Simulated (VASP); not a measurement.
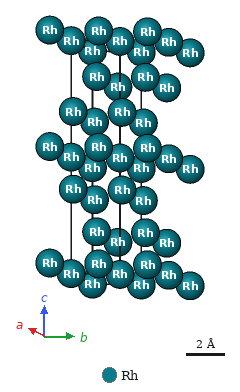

This is the input geometry for a relaxation of an interface cell of composition Rh. Style: spheres-only. Shown: the cell of the calculation, repeated 2 × 2 × 1 with one cell outlined, from a free direction.

The run lets the atoms and part of the cell move.

Level of theory: Kohn-Sham DFT of a periodic cell, PBE, VASP PAW PBE potentials, recommended in VASP.

The input:
```
PREC     = Accurate       # precision mode
ENCUT    = 230            # plane-wave cutoff, eV
EDIFF    = 1E-6           # SCF threshold, eV
ISMEAR   = 1              # smearing method
SIGMA    = 0.1            # smearing width, eV
LREAL    = F              # projectors in reciprocal space
LASPH    = T              # aspherical terms in the spheres
NELM     = 120            # most SCF steps
ALGO     = Normal         # electronic algorithm
ISIF     = 3              # what is computed and relaxed
LWAVE    = F              # write WAVECAR
LCHARG   = F              # write CHGCAR
GGA      = PE             # functional
IBRION   = 2              # ionic algorithm
NSW      = 90             # ionic steps
EDIFFG   = -0.01          # ionic threshold
LATTICE_CONSTRAINTS= .FALSE. .FALSE. .TRUE.
KPAR     = 2
```

Run as
```bash
cat potpaw_PBE.64/Rh_pv/POTCAR > POTCAR
mpirun -np 2 vasp_std > vasp.out
```

The structure:
```xyz
6
Lattice="2.6382 0.0000 0.0000 -1.3191 2.2848 0.0000 0.0000 0.0000 12.9247" Properties=species:S:1:pos:R:3 pbc="T T T"
Rh    0.0000    0.0000    0.0000
Rh    0.0000    1.5232    2.1541
Rh    1.3191    0.7616    4.3082
Rh    0.0000    0.0000    6.4624
Rh    1.3191    0.7616    8.6165
Rh    0.0000    1.5232   10.7706
```

Q: What does the optimiser find from here?

A: After 5 geometry steps the energy has fallen by 20.7 meV per cell of the calculation. The largest force component goes from 0.17 to 0.00064 eV/Å. Pressure: −9.51 GPa at the start and −4.46 GPa at the end. The largest moves relative to the cell, 0.006 Å, are those of Rh atoms. The volume changes by −0.8 %, with a = b unchanged at 2.638 Å, c 12.925 → 12.821 Å (−0.8 %). Some distances before and after: Rh–Rh 2.638 → 2.614 Å. At step 1 the optimiser overshot: the energy rose above the start, and the next steps came back.

The PBE cell relaxation behind this (6 atoms in its input) took 3.5 min on 2 MPI ranks of Intel Xeon Platinum 8559C (Emerald Rapids). The host was shared with other jobs.

Follow-up:

There is a fault in the input of the VASP run above. ENCUT = 230 eV lies below the default cutoff (ENMAX) of the Rh_pv potential. An incomplete basis shows most in the stress, where it acts as a false pressure (Pulay stress), and so also in a relaxed cell. The usual choice for stresses is about 1.3 times the largest ENMAX.

The run was repeated with this line in the INCAR, and nothing else changed:

```
ENCUT = 320
```

|  | first run | second run |
| --- | --- | --- |
| relaxed volume per atom (Å³) | 12.88 | 13.52 |
| relaxed length of the third cell vector (Å) | 12.821 | 13.462 |

With the change the relaxed volume per atom grows by 0.64 Å³ (5.0 %). As far as this setting goes, the second run's values are the better ones. But the second run ends far from its input cell, whose plane waves it kept, so it should be relaxed again from there. The other settings and the input cell are as before, and weren't tested. Both runs hold part of the cell fixed (LATTICE_CONSTRAINTS).

Both runs used VASP 6.6.1, the later one in a build with local bug fixes that don't change this comparison. The second took 13 min on one core of an Intel Xeon 6975P-C, on a shared host.
